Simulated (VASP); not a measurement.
Run report: W₃C₂, workfunction calculation (part 2 of 2)

The same run, continued: W₃C₂ (slab, 5 atoms in the cell); Kohn-Sham DFT of a periodic cell, PBE, VASP PAW PBE potentials, recommended, no spin polarisation (VASP 6.6.1); cutoff 240 eV, 13×13×1 k-mesh, methfessel-paxton of 0.1 eV. 

Geometry of the input (Å; fractional positions):
```
1.4614  2.5312  0.0000
-2.9228  0.0000  0.0000
0.0000  0.0000  25.4327
W  0.0000  0.0000  0.3879
W  1.0000  -0.0000  0.4980
W  1.0000  -0.0000  0.6081
C  0.6667  0.3333  0.4413
C  0.6667  0.3333  0.5548
```

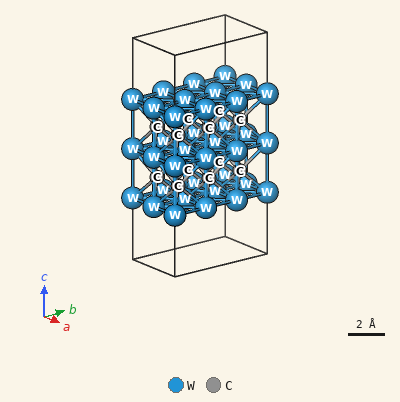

Fig. 1: The input geometry (ball-and-stick view of the 2 × 3 repeat of the cell, with the vacuum cut short, seen slightly off an axis).

**Parts of OUTCAR, continued**
```
   IVDW    =     0    specifies the selected vdW correction
   LEPSILON=     F    determine dielectric tensor
   LRPA    =     F    only Hartree local field effects (RPA)
 non-spin polarized calculation
 Methfessel and Paxton  Order N= 1 SIGMA  =   0.10
  energy-cutoff  :      240.00
  volume of cell :      188.15
 maximum number of plane-waves:      1649
 NGX is ok and might be reduce to    16
   NGX =  7   NGY =  7   NGZ = 65

 dipolmoment           0.000000      0.000000     -0.000000 electrons x Angstroem

 number of electron      50.0000001 magnetization

 dipolmoment           0.000000      0.000000      0.000003 electrons x Angstroem

 Free energy of the ion-electron system (eV)
  ---------------------------------------------------
  ext. energy  EPLUGINS =         0.00000000
  ---------------------------------------------------
  free energy    TOTEN  =       -54.87119334 eV

  energy without entropy =      -54.87111715  energy(sigma->0) =      -54.87116794

 E-fermi :   0.2066     XC(G=0):  -5.1470

 val. band max:        0.2034267069   @ k =   0.4615   0.0769   0.0000
 cond. band min:       0.2418186928   @ k =   0.1538   0.0000   0.0000
 fundamental gap:      0.0383919859
 Fermi energy:         0.2066409524

 k-point     1 :       0.0000    0.0000    0.0000
  band No.  band energies     occupation
      1     -74.2966      2.00000
      2     -73.9580      2.00000
      3     -73.9561      2.00000
      4     -38.9011      2.00000
      5     -38.4437      2.00000
      6     -38.2514      2.00000
      7     -38.1854      2.00000
      8     -38.1854      2.00000
      9     -37.7228      2.00000
     10     -37.7228      2.00000
     11     -37.7208      2.00000
     12     -37.7208      2.00000
     13     -14.1528      2.00000
     14     -12.3904      2.00000
     15      -8.0960      2.00000
     16      -5.5845      2.00000
     17      -4.1654      2.00000
     18      -3.3586      2.00000
     19      -3.3586      2.00000
     20      -2.6985      2.00000
     21      -2.6985      2.00000
     22      -0.8439      2.00000
     23      -0.8337      2.00000
     24      -0.4603      2.00000
     25      -0.4603      2.00000
     26       0.0598      2.05810
     27       0.0598      2.05811
     28       1.1577     -0.00000
     29       1.4022     -0.00000
     30       1.4022     -0.00000

 k-point     2 :       0.0769    0.0000    0.0000
  band No.  band energies     occupation
      1     -74.2933      2.00000
      2     -73.9549      2.00000
      3     -73.9530      2.00000
      4     -38.8928      2.00000
      5     -38.4373      2.00000
      6     -38.2453      2.00000
      7     -38.2300      2.00000
      8     -38.1954      2.00000
      9     -37.7650      2.00000
     10     -37.7629      2.00000
     11     -37.7324      2.00000
     12     -37.7303      2.00000
     13     -14.0199      2.00000
     14     -12.3287      2.00000
     15      -7.9030      2.00000
     16      -5.4877      2.00000
     17      -4.0606      2.00000
     18      -3.6360      2.00000
     19      -3.2468      2.00000
     20      -2.9775      2.00000
     21      -2.7628      2.00000
     22      -1.1252      2.00000
     23      -0.7698      2.00000
     24      -0.5166      2.00000
     25      -0.2783      2.00000
     26      -0.2405      2.00000
     27       0.1447      1.85705
     28       0.9994     -0.00000
     29       1.2730     -0.00000
     30       1.3607     -0.00000

 k-point     3 :       0.1538    0.0000    0.0000
  band No.  band energies     occupation
      1     -74.2848      2.00000
      2     -73.9467      2.00000
      3     -73.9448      2.00000
      4     -38.8696      2.00000
      5     -38.4213      2.00000
      6     -38.3511      2.00000
      7     -38.2299      2.00000
      8     -38.2235      2.00000
      9     -37.8811      2.00000
     10     -37.8788      2.00000
     11     -37.7593      2.00000
     12     -37.7571      2.00000
     13     -13.6473      2.00000
     14     -12.1702      2.00000
     15      -7.3807      2.00000
     16      -5.2986      2.00000
     17      -4.4805      2.00000
     18      -3.6017      2.00000
     19      -3.5136      2.00000
     20      -2.9909      2.00000
     21      -2.9752      2.00000
     22      -1.7272      2.00000
     23      -1.0789      2.00000
     24      -0.7149      2.00000
     25      -0.5716      2.00000
     26       0.2418      0.44348
     27       0.4949     -0.00036
     28       0.8932     -0.00000
     29       1.2256     -0.00000
     30       1.3286     -0.00000

 k-point     4 :       0.2308    0.0000    0.0000
  band No.  band energies     occupation
      1     -74.2727      2.00000
      2     -73.9351      2.00000
      3     -73.9333      2.00000
      4     -38.8370      2.00000
      5     -38.5246      2.00000
      6     -38.3925      2.00000
      7     -38.2628      2.00000
      8     -38.2083      2.00000
      9     -38.0415      2.00000
     10     -38.0388      2.00000
     11     -37.7970      2.00000
     12     -37.7948      2.00000
     13     -13.1005      2.00000
     14     -11.9760      2.00000
     15      -6.7382      2.00000
     16      -5.3522      2.00000
     17      -5.3374      2.00000
     18      -3.7996      2.00000
     19      -3.3134      2.00000
     20      -3.1760      2.00000
     21      -2.7034      2.00000
     22      -2.1264      2.00000
     23      -1.5039      2.00000
     24      -0.9906      2.00000
     25      -0.8808      2.00000
     26       0.9728     -0.00000
     27       1.1002     -0.00000
     28       1.2013     -0.00000
     29       1.4519     -0.00000
     30       1.5966     -0.00000

 k-point     5 :       0.3077    0.0000    0.0000
  band No.  band energies     occupation
      1     -74.2599      2.00000
      2     -73.9228      2.00000
      3     -73.9209      2.00000
      4     -38.8015      2.00000
      5     -38.6998      2.00000
      6     -38.3669      2.00000
      7     -38.3041      2.00000
      8     -38.2119      2.00000
      9     -38.2044      2.00000
     10     -38.1818      2.00000
     11     -37.8366      2.00000
     12     -37.8342      2.00000
     13     -12.4776      2.00000
     14     -11.8023      2.00000
     15      -6.4733      2.00000
     16      -5.9511      2.00000
     17      -5.8028      2.00000
     18      -3.8231      2.00000
     19      -3.6581      2.00000
     20      -3.0581      2.00000
     21      -2.5264      2.00000
     22      -1.9325      2.00000
     23      -1.5911      2.00000
     24      -1.0049      2.00000
     25      -0.8964      2.00000
     26       1.4269     -0.00000
     27       1.6884     -0.00000
     28       1.8438     -0.00000
     29       2.1214     -0.00000
     30       2.4490      0.00000

 [... the levels of 15 k-points are left out ...]

 k-point    21 :       0.3077    0.3077    0.0000
  band No.  band energies     occupation
      1     -74.2367      2.00000
      2     -73.9004      2.00000
      3     -73.8987      2.00000
      4     -38.7645      2.00000
      5     -38.7356      2.00000
      6     -38.6435      2.00000
      7     -38.3152      2.00000
      8     -38.2706      2.00000
      9     -38.2666      2.00000
     10     -38.1605      2.00000
     11     -38.1572      2.00000
     12     -38.1413      2.00000
     13     -11.3517      2.00000
     14     -11.0792      2.00000
     15      -6.9141      2.00000
     16      -6.1902      2.00000
     17      -5.4884      2.00000
     18      -5.1674      2.00000
     19      -4.3559      2.00000
     20      -3.6827      2.00000
     21      -1.2225      2.00000
     22      -0.9919      2.00000
     23      -0.9786      2.00000
     24      -0.7486      2.00000
     25      -0.7158      2.00000
     26       0.3879     -0.02792
     27       1.8243     -0.00000
     28       2.4838      0.00000
     29       3.3385      0.00000
     30       3.4169      0.00000

------------------------ aborting loop because EDIFF is reached ----------------------------------------

  FORCE on cell =-STRESS in cart. coord.  units (eV):
  Direction    XX          YY          ZZ          XY          YZ          ZX
  --------------------------------------------------------------------------------------
  -------------------------------------------------------------------------------------
  Total       -9.7758556     -9.7758559     -5.0146530     -0.0000000     -0.0000000     -0.0000000
  in kB      -83.2435280    -83.2435303    -42.7008562     -0.0000002     -0.0000000     -0.0000000
  external PRESSURE =     -69.7293048 kB  Pullay stress =       0.0000000 kB

 VOLUME and BASIS-vectors are now :
 -----------------------------------------------------------------------------
  energy-cutoff  :      240.00
  volume of cell :      188.15
      direct lattice vectors                 reciprocal lattice vectors
     1.461388490  2.531199140  0.000000000     0.000000000  0.395069666  0.000000000
    -2.922776970  0.000000000  0.000000000    -0.342140372  0.197534834  0.000000000
     0.000000000  0.000000000 25.432724760     0.000000000  0.000000000  0.039319421

 POSITION                                       TOTAL-FORCE (eV/Angst)
 -----------------------------------------------------------------------------------
      0.00000      0.00000      9.86414         0.000000      0.000000      0.022271
      0.00000      0.00000     12.66601         0.000000      0.000000     -0.016276
      0.00000      0.00000     15.46629         0.000000      0.000000      0.008353
      0.00000      1.68747     11.22290         0.000000     -0.000000     -0.009668
      0.00000      1.68747     14.10894        -0.000000     -0.000000     -0.004681
 -----------------------------------------------------------------------------------
    total drift:                               -0.000598     -0.000346      0.000689

  FREE ENERGIE OF THE ION-ELECTRON SYSTEM (eV)
  ---------------------------------------------------
  free  energy   TOTEN  =       -54.8711933363 eV

  energy  without entropy=      -54.8711171488  energy(sigma->0) =      -54.87116794

 vacuum level on the upper side and lower side of the slab         5.085         5.084
```

**CONTCAR**
```
W3C2
   1.00000000000000
     1.4613884900000000    2.5311991400000000    0.0000000000000000
    -2.9227769700000001    0.0000000000000000    0.0000000000000000
     0.0000000000000000    0.0000000000000000   25.4327247599999993
  W               C
     3     2
Selective dynamics
Direct
     0.0000000000000000    0.0000000000000000    0.3878520800000018   F   F   F
     0.0000000000000000    0.0000000000000000    0.4980202281566335   T   T   T
     0.0000000000000000    0.0000000000000000    0.6081257064503234   T   T   T
     0.6666669999999968    0.3333330000000032    0.4412780876997076   T   T   T
     0.6666669999999968    0.3333330000000032    0.5547552607015547   T   T   T

  0.00000000E+00  0.00000000E+00  0.00000000E+00
  0.00000000E+00  0.00000000E+00  0.00000000E+00
  0.00000000E+00  0.00000000E+00  0.00000000E+00
  0.00000000E+00  0.00000000E+00  0.00000000E+00
  0.00000000E+00  0.00000000E+00  0.00000000E+00
```

**Key numbers**

- outcome: converged
- electrons treated: 50
- free energy: −54.8712 eV
- Fermi energy of the self-consistent step: 0.207 eV
- gap on the k-point mesh: none (metallic)
- largest force (length of the vector), held atoms and coordinates included: 0.022 eV/Å
- wall time: 34 s (CPU time 66 s)
- peak memory: 0.18 GiB

**Notes**

Spin–orbit coupling is left out, which matters for W.

Hardware: 2 MPI ranks of Intel Xeon Platinum 8259CL (Skylake/Cascade Lake). The host was shared with other jobs.

A second look at the settings:

There is a fault in the input of the VASP run above. ENCUT = 240 eV lies below the default cutoff (ENMAX) of the C potential. An incomplete basis shows most in the stress, where it acts as a false pressure (Pulay stress), and so also in a relaxed cell. The usual choice for stresses is about 1.3 times the largest ENMAX.

The run was repeated with this line in the INCAR, and nothing else changed:

```
ENCUT = 520
```

|  | first run | second run |
| --- | --- | --- |
| pressure (GPa) | -6.97 | -2.84 |
| largest force on an atom, counting any that are held fixed (eV/Å) | 0.022 | 0.022 |

With the change the pressure rises by 4.13 GPa. As far as this setting goes, the second run's values are the better ones. The other settings and the input cell are as before, and weren't tested.

Both runs used VASP 6.6.1, the later one in a build with local bug fixes that don't change this comparison. The second took 149 s on one core of an Intel Xeon 6975P-C, on a shared host.

Launch command:

```sh
cat potpaw_PBE.64/W_sv/POTCAR potpaw_PBE.64/C/POTCAR > POTCAR
mpirun -np 2 vasp_std > vasp.out
```
